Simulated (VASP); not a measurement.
# Geometry relaxation of Ni (part 1 of 3)

- system: Ni (Fm-3m, 1 atom in the cell)
- method: Kohn-Sham DFT of a periodic cell, PBE, VASP PAW PBE potentials, recommended, spin-polarised (VASP 6.6.1)

The structure derives from an entry of the Crystallography Open Database.

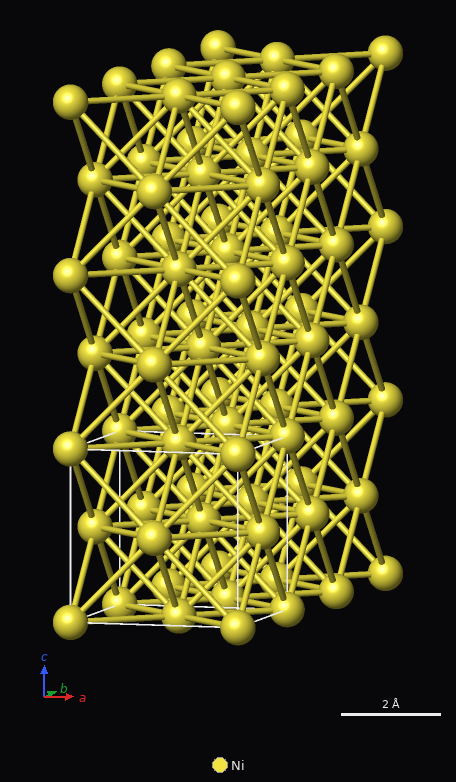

Fig. 1: The structure as given in the input (ball-and-stick view of the cell 4 times as large as that of the calculation, set on its symmetry axes, repeated 1 × 3 × 3, seen slightly off an axis). An atom can appear more than once, as a periodic image. Near neighbours in the periodic cell (some may lie outside the picture): Ni has 12 Ni at 2.49 Å.

## INCAR
```
SYSTEM = Ni
PREC = Accurate ; ENCUT = 200
EDIFF = 1E-7 ; ISMEAR = 0
SIGMA = 0.1 ; LREAL = .FALSE.
LASPH = .TRUE. ; NELM = 100
ALGO = Normal ; ISIF = 3
LWAVE = .FALSE. ; LCHARG = .FALSE.
ISPIN = 2 ; MAGMOM = 0.8
LORBIT = 11 ; LMAXMIX = 4
GGA = PE ; IBRION = 2
NSW = 80 ; EDIFFG = -0.002
```

## KPOINTS
```
Automatic mesh
0
G
  20 20 20
  0 0 0
```

## POSCAR
```
Ni
1.0
    0.0000000000      1.7619350000      1.7619350000
    1.7619350000      0.0000000000      1.7619350000
    1.7619350000      1.7619350000      0.0000000000
Ni
1
Direct
    0.0000000000      0.0000000000      0.0000000000
```

Hardware: 1 thread of Intel Xeon @ 2.50GHz (Skylake/Cascade Lake), 128 GiB of memory available, shared host.

Launched with:
```bash
cat potpaw_PBE.64/Ni/POTCAR > POTCAR
mpirun -np 1 vasp_std > vasp.out
```

## OSZICAR
```
N       E                     dE             d eps       ncg     rms          rms(c)
DAV:   1     0.574032433536E+01    0.57403E+01   -0.28824E+03 10000   0.598E+02
DAV:   2    -0.637565925501E+01   -0.12116E+02   -0.11618E+02  9385   0.940E+01
DAV:   3    -0.644803761769E+01   -0.72378E-01   -0.72330E-01 10522   0.803E+00
DAV:   4    -0.644817127178E+01   -0.13365E-03   -0.13365E-03  9947   0.328E-01
DAV:   5    -0.644817210326E+01   -0.83148E-06   -0.83238E-06 10042   0.216E-02    0.114E+01
DAV:   6    -0.534201589835E+01    0.11062E+01   -0.21579E+01  9543   0.528E+01    0.449E+00
DAV:   7    -0.500092381809E+01    0.34109E+00   -0.26909E+00  9554   0.172E+01    0.126E+00
DAV:   8    -0.499634488137E+01    0.45789E-02   -0.65849E-03  9838   0.665E-01    0.634E-01
DAV:   9    -0.499504738664E+01    0.12975E-02   -0.10632E-03 10838   0.217E-01    0.233E-01
DAV:  10    -0.499485248015E+01    0.19491E-03   -0.17729E-04 11554   0.951E-02    0.629E-02
DAV:  11    -0.499484182787E+01    0.10652E-04   -0.41870E-05 11001   0.645E-02    0.216E-02
DAV:  12    -0.499484289100E+01   -0.10631E-05   -0.25394E-07  9706   0.515E-03    0.857E-03
DAV:  13    -0.499484042921E+01    0.24618E-05   -0.35199E-07  6162   0.586E-03    0.321E-03
DAV:  14    -0.499484122144E+01   -0.79223E-06   -0.19817E-08  4676   0.161E-03    0.251E-04
DAV:  15    -0.499484117111E+01    0.50326E-07   -0.11652E-09  4647   0.357E-04
   1 F= -.49948412E+01 E0= -.49894529E+01  d E =-.499484E+01  mag=     0.6022
       N       E                     dE             d eps       ncg     rms          rms(c)
DAV:   1    -0.122185173732E+03   -0.11719E+03   -0.13407E+03 12947   0.444E+02    0.381E+02
DAV:   2     0.130327234537E+02    0.13522E+03   -0.11176E+02  9938   0.280E+02    0.951E+01
DAV:   3     0.501025734265E+02    0.37070E+02   -0.57349E+01 11556   0.170E+02    0.293E+01
DAV:   4     0.511907700730E+02    0.10882E+01   -0.39679E+00 14223   0.237E+01    0.132E+01
DAV:   5     0.507413331750E+02   -0.44944E+00   -0.55289E-01 14204   0.855E+00    0.608E+00
DAV:   6     0.505029074506E+02   -0.23843E+00   -0.12534E-01 13553   0.407E+00    0.241E+00
DAV:   7     0.504915197918E+02   -0.11388E-01   -0.29911E-03 13524   0.829E-01    0.115E+00
DAV:   8     0.504906375510E+02   -0.88224E-03   -0.40890E-04 14907   0.371E-01    0.232E-01
DAV:   9     0.504906809437E+02    0.43393E-04   -0.35425E-05 14203   0.121E-01    0.438E-02
DAV:  10     0.504906720744E+02   -0.88693E-05   -0.33678E-06 12419   0.281E-02    0.367E-02
DAV:  11     0.504906659092E+02   -0.61652E-05   -0.58763E-07 13522   0.137E-02    0.151E-02
DAV:  12     0.504906632009E+02   -0.27083E-05   -0.94337E-08 13403   0.517E-03    0.124E-03
DAV:  13     0.504906630237E+02   -0.17723E-06   -0.13203E-09  6896   0.697E-04    0.384E-04
DAV:  14     0.504906630310E+02    0.72905E-08   -0.24900E-10  5277   0.624E-04
   2 F= 0.50490663E+02 E0= 0.50490937E+02  d E =0.554855E+02  mag=     0.0000
       N       E                     dE             d eps       ncg     rms          rms(c)
DAV:   1    -0.119549444202E+03   -0.17004E+03   -0.31502E+03  9265   0.764E+02    0.141E+02
DAV:   2    -0.283661893834E+02    0.91183E+02   -0.15805E+02 13921   0.139E+02    0.123E+02
DAV:   3    -0.119111024289E+02    0.16455E+02   -0.11361E+02  9636   0.829E+01    0.331E+01
DAV:   4    -0.166211324103E+02   -0.47100E+01   -0.17292E+02  9518   0.180E+02    0.454E+01
DAV:   5    -0.564846337923E+01    0.10973E+02   -0.79914E+01  9642   0.665E+01    0.566E+00
DAV:   6    -0.547827739266E+01    0.17019E+00   -0.92041E-01  9537   0.109E+01    0.360E+00
DAV:   7    -0.545066054274E+01    0.27617E-01   -0.21307E-01  9795   0.521E+00    0.279E-01
DAV:   8    -0.545011728481E+01    0.54326E-03   -0.10882E-03  9375   0.437E-01    0.118E-01
DAV:   9    -0.545010635097E+01    0.10934E-04   -0.22943E-05 10442   0.563E-02    0.811E-02
DAV:  10    -0.545007001482E+01    0.36336E-04   -0.13378E-04  9887   0.129E-01    0.333E-02
DAV:  11    -0.545006590996E+01    0.41049E-05   -0.87695E-07  9400   0.116E-02    0.248E-02
DAV:  12    -0.545005905409E+01    0.68559E-05   -0.36243E-05  9731   0.682E-02    0.900E-03
DAV:  13    -0.545005851657E+01    0.53752E-06   -0.54517E-07  9367   0.872E-03    0.618E-03
DAV:  14    -0.545005852790E+01   -0.11331E-07   -0.40177E-07  5178   0.732E-03
   3 F= -.54500585E+01 E0= -.54417743E+01  d E =-.455217E+00  mag=    -0.0000
       N       E                     dE             d eps       ncg     rms          rms(c)
DAV:   1    -0.595349803131E+01   -0.50344E+00   -0.61685E+00  9538   0.325E+01    0.508E+00
DAV:   2    -0.566762255221E+01    0.28588E+00   -0.40653E+00  9530   0.244E+01    0.156E+00
DAV:   3    -0.560576013585E+01    0.61862E-01   -0.43338E-01  9570   0.806E+00    0.638E-01
DAV:   4    -0.559741660724E+01    0.83435E-02   -0.10955E-02 10606   0.706E-01    0.792E-02
DAV:   5    -0.559753428153E+01   -0.11767E-03   -0.29057E-04 10079   0.179E-01    0.521E-02
DAV:   6    -0.559753234607E+01    0.19355E-05   -0.58741E-06 10104   0.274E-02    0.220E-02
DAV:   7    -0.559753171225E+01    0.63382E-06   -0.25551E-07  9399   0.674E-03    0.173E-02
DAV:   8    -0.559752959144E+01    0.21208E-05   -0.20695E-06  8919   0.148E-02    0.296E-03
DAV:   9    -0.559752992389E+01   -0.33245E-06   -0.20289E-07  9235   0.549E-03    0.163E-03
DAV:  10    -0.559752979951E+01    0.12438E-06   -0.68670E-08  4624   0.345E-03    0.551E-04
DAV:  11    -0.559752976561E+01    0.33897E-07   -0.51651E-09  4613   0.946E-04
   4 F= -.55975298E+01 E0= -.55895942E+01  d E =-.602689E+00  mag=     0.0000
       N       E                     dE             d eps       ncg     rms          rms(c)
DAV:   1    -0.592344692757E+01   -0.32592E+00   -0.48969E+00  9561   0.301E+01    0.454E+00
DAV:   2    -0.569267293215E+01    0.23077E+00   -0.30193E+00  9531   0.219E+01    0.129E+00
DAV:   3    -0.564961436678E+01    0.43059E-01   -0.28671E-01  9609   0.690E+00    0.576E-01
DAV:   4    -0.564313728266E+01    0.64771E-02   -0.85002E-03 10548   0.655E-01    0.684E-02
DAV:   5    -0.564324209443E+01   -0.10481E-03   -0.19229E-04 10192   0.143E-01    0.472E-02
DAV:   6    -0.564323756881E+01    0.45256E-05   -0.42813E-06 10197   0.271E-02    0.454E-03
DAV:   7    -0.564323788003E+01   -0.31122E-06   -0.31926E-07  5783   0.487E-03    0.748E-03
DAV:   8    -0.564323756534E+01    0.31469E-06   -0.37203E-07  5022   0.765E-03    0.138E-03
DAV:   9    -0.564323747553E+01    0.89814E-07   -0.17277E-08  4618   0.167E-03
   5 F= -.56432375E+01 E0= -.56356601E+01  d E =-.648396E+00  mag=    -0.0000
       N       E                     dE             d eps       ncg     rms          rms(c)
DAV:   1    -0.564533480267E+01   -0.20972E-02   -0.32794E-02  9533   0.254E+00    0.364E-01
DAV:   2    -0.564377699011E+01    0.15578E-02   -0.20094E-02  9540   0.174E+00    0.104E-01
DAV:   3    -0.564350614763E+01    0.27084E-03   -0.18291E-03  9621   0.561E-01    0.499E-02
DAV:   4    -0.564348774912E+01    0.18399E-04   -0.61101E-05 10291   0.573E-02    0.638E-03
DAV:   5    -0.564348865107E+01   -0.90195E-06   -0.58606E-07  9392   0.753E-03    0.762E-03
DAV:   6    -0.564348884614E+01   -0.19507E-06   -0.41914E-08  4719   0.224E-03    0.932E-03
DAV:   7    -0.564348812170E+01    0.72445E-06   -0.60195E-07  6787   0.936E-03    0.122E-03
DAV:   8    -0.564348812692E+01   -0.52200E-08   -0.17385E-08  4612   0.177E-03
   6 F= -.56434881E+01 E0= -.56359414E+01  d E =-.648647E+00  mag=     0.0000
       N       E                     dE             d eps       ncg     rms          rms(c)
DAV:   1    -0.564351410925E+01   -0.25988E-04   -0.49994E-04  9524   0.314E-01    0.449E-02
DAV:   2    -0.564349479126E+01    0.19318E-04   -0.30665E-04  9538   0.215E-01    0.129E-02
DAV:   3    -0.564348897119E+01    0.58201E-05   -0.27916E-05  9601   0.694E-02    0.623E-03
DAV:   4    -0.564348508150E+01    0.38897E-05   -0.95152E-07  9726   0.723E-03    0.215E-03
DAV:   5    -0.564348506972E+01    0.11774E-07   -0.87444E-09  4662   0.965E-04
   7 F= -.56434851E+01 E0= -.56359346E+01  d E =0.305720E-05  mag=     0.0001
       N       E                     dE             d eps       ncg     rms          rms(c)
DAV:   1    -0.564350894847E+01   -0.23867E-04   -0.37885E-04  9509   0.273E-01    0.392E-02
DAV:   2    -0.564348786072E+01    0.21088E-04   -0.23248E-04  9538   0.187E-01    0.114E-02
DAV:   3    -0.564348588328E+01    0.19774E-05   -0.21232E-05  9588   0.605E-02    0.570E-03
DAV:   4    -0.564348820929E+01   -0.23260E-05   -0.76082E-07  9265   0.677E-03    0.507E-03
DAV:   5    -0.564348814956E+01    0.59732E-07   -0.93553E-08  4697   0.393E-03
   8 F= -.56434881E+01 E0= -.56359409E+01  d E =-.226437E-07  mag=    -0.0000
```

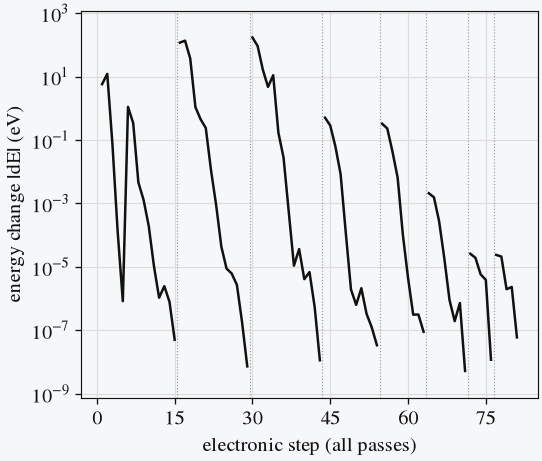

Fig. 2: Convergence of the self-consistent field: energy change |dE| against the electronic step. Each stretch between dotted lines is the SCF of one geometry step of a relaxation. The 8 ionic steps take 5 to 15 electronic steps each. The density is held fixed in the first few steps, and dE rises again when its update begins.

## Parts of OUTCAR
```
SYSTEM = Ni
   PREC = Accurate
   ENCUT = 200
   EDIFF = 1E-7
   ISMEAR = 0
   LREAL = .FALSE.
   LASPH = .TRUE.
   NELM = 100
   ISIF = 3
   ISPIN = 2
   LORBIT = 11
   GGA = PE
   IBRION = 2
   NSW = 80
   EDIFFG = -0.002

 ion  position               nearest neighbor table
   1  0.000  0.000  0.000-

  LATTYP: Found a face centered cubic cell.
 ALAT       =     3.5238700000

  Lattice vectors:

 A1 = (   0.0000000000,   1.7619350000,   1.7619350000)
 A2 = (   1.7619350000,   0.0000000000,   1.7619350000)
 A3 = (   1.7619350000,   1.7619350000,   0.0000000000)

Analysis of symmetry for initial positions (statically):
=====================================================================
 Subroutine PRICEL returns:
 Original cell was already a primitive cell.

 Routine SETGRP: Setting up the symmetry group for a
 face centered cubic supercell.

 Subroutine GETGRP returns: Found 48 space group operations
 (whereof 48 operations were pure point group operations)
 out of a pool of 48 trial point group operations.

The static configuration has the point symmetry O_h .

Analysis of symmetry for dynamics (positions and initial velocities):
=====================================================================
 Subroutine PRICEL returns:
 Original cell was already a primitive cell.

 Routine SETGRP: Setting up the symmetry group for a
 face centered cubic supercell.

 Subroutine GETGRP returns: Found 48 space group operations
 (whereof 48 operations were pure point group operations)
 out of a pool of 48 trial point group operations.

The dynamic configuration has the point symmetry O_h .

Analysis of structural, dynamic, and magnetic symmetry:
=====================================================================
 Subroutine PRICEL returns:
 Original cell was already a primitive cell.

 Routine SETGRP: Setting up the symmetry group for a
 face centered cubic supercell.

 Subroutine GETGRP returns: Found 48 space group operations
 (whereof 48 operations were pure point group operations)
 out of a pool of 48 trial point group operations.

The overall configuration has the point symmetry O_h .

 Subroutine INISYM returns: Found 48 space group operations
 (whereof 48 operations are pure point group operations),
 and found     1 'primitive' translations

----------------------------------------------------------------------------------------

                                     Primitive cell

  volume of cell :      10.9396

  direct lattice vectors                    reciprocal lattice vectors
     0.000000000  1.761935000  1.761935000    -0.283778914  0.283778914  0.283778914
     1.761935000  0.000000000  1.761935000     0.283778914 -0.283778914  0.283778914
     1.761935000  1.761935000  0.000000000     0.283778914  0.283778914 -0.283778914

  length of vectors
     2.491752373  2.491752373  2.491752373     0.491519496  0.491519496  0.491519496

  position of ions in fractional coordinates (direct lattice)
     0.000000000  0.000000000  0.000000000

  ion indices of the primitive-cell ions
   primitive index   ion index
                 1           1

----------------------------------------------------------------------------------------

 KPOINTS: Automatic mesh

Automatic generation of k-mesh.
 Grid dimensions read from file:
 generate k-points for:   20   20   20

 Generating k-lattice:

  Cartesian coordinates                     Fractional coordinates (reciprocal lattice)
    -0.014188946  0.014188946  0.014188946     0.050000000  0.000000000  0.000000000
     0.014188946 -0.014188946  0.014188946     0.000000000  0.050000000  0.000000000
     0.014188946  0.014188946 -0.014188946     0.000000000  0.000000000  0.050000000

  Length of vectors
     0.024575975  0.024575975  0.024575975

  Shift w.r.t. Gamma in fractional coordinates (k-lattice)
     0.000000000  0.000000000  0.000000000

 Subroutine IBZKPT returns following result:
 ===========================================

 Found    256 irreducible k-points:

 Following reciprocal coordinates:
            Coordinates               Weight
  0.000000  0.000000  0.000000      1.000000
  0.050000  0.000000  0.000000      8.000000
  0.100000  0.000000  0.000000      8.000000
  0.150000  0.000000  0.000000      8.000000
  0.200000  0.000000  0.000000      8.000000
  0.250000  0.000000  0.000000      8.000000
  0.300000  0.000000  0.000000      8.000000
  0.350000  0.000000  0.000000      8.000000
  0.400000  0.000000  0.000000      8.000000
  0.450000  0.000000  0.000000      8.000000
  0.500000  0.000000  0.000000      4.000000
  0.050000  0.050000  0.000000      6.000000
  0.100000  0.050000  0.000000     24.000000
  0.150000  0.050000  0.000000     24.000000
  0.200000  0.050000  0.000000     24.000000
  0.250000  0.050000  0.000000     24.000000
  0.300000  0.050000  0.000000     24.000000
  0.350000  0.050000  0.000000     24.000000
  0.400000  0.050000  0.000000     24.000000
  0.450000  0.050000  0.000000     24.000000
  0.500000  0.050000  0.000000     24.000000
 -0.450000  0.050000  0.000000     24.000000
 -0.400000  0.050000  0.000000     24.000000
 -0.350000  0.050000  0.000000     24.000000
 [... further k-points ...]
```

(Continued in part 2 of 3.)

Run time: the PBE cell relaxation behind this took 1.8 min of wall time on one MPI rank of Intel Xeon Platinum 8259CL (Skylake/Cascade Lake). The machine was shared, so the time is rough.

Checking the settings:

A setting needs another look in the VASP run above. ENCUT = 200 eV lies below the default cutoff (ENMAX) of the Ni potential. An incomplete basis shows most in the stress, where it acts as a false pressure (Pulay stress), and so also in a relaxed cell. The usual choice for stresses is about 1.3 times the largest ENMAX.

The run was repeated with this line in the INCAR, all else as before:

```
ENCUT = 360
```

|  | first run | second run |
| --- | --- | --- |
| relaxed volume per atom (Å³) | 9.17 | 10.85 |
| relaxed length of the first cell vector (Å) | 2.350 | 2.485 |
| size of the cell's net moment (μB) | 0.00 | 0.63 |

With the change the relaxed volume per atom grows by 1.68 Å³ (18 %) and the net moment rises by 0.63 μB. The two runs also end with different moments, so these changes may include one of magnetic state.

Both runs used VASP 6.6.1, the later one in a build with local bug fixes that don't change this comparison. The second took 24 s on one core of an Intel Xeon 6975P-C, on a shared host.
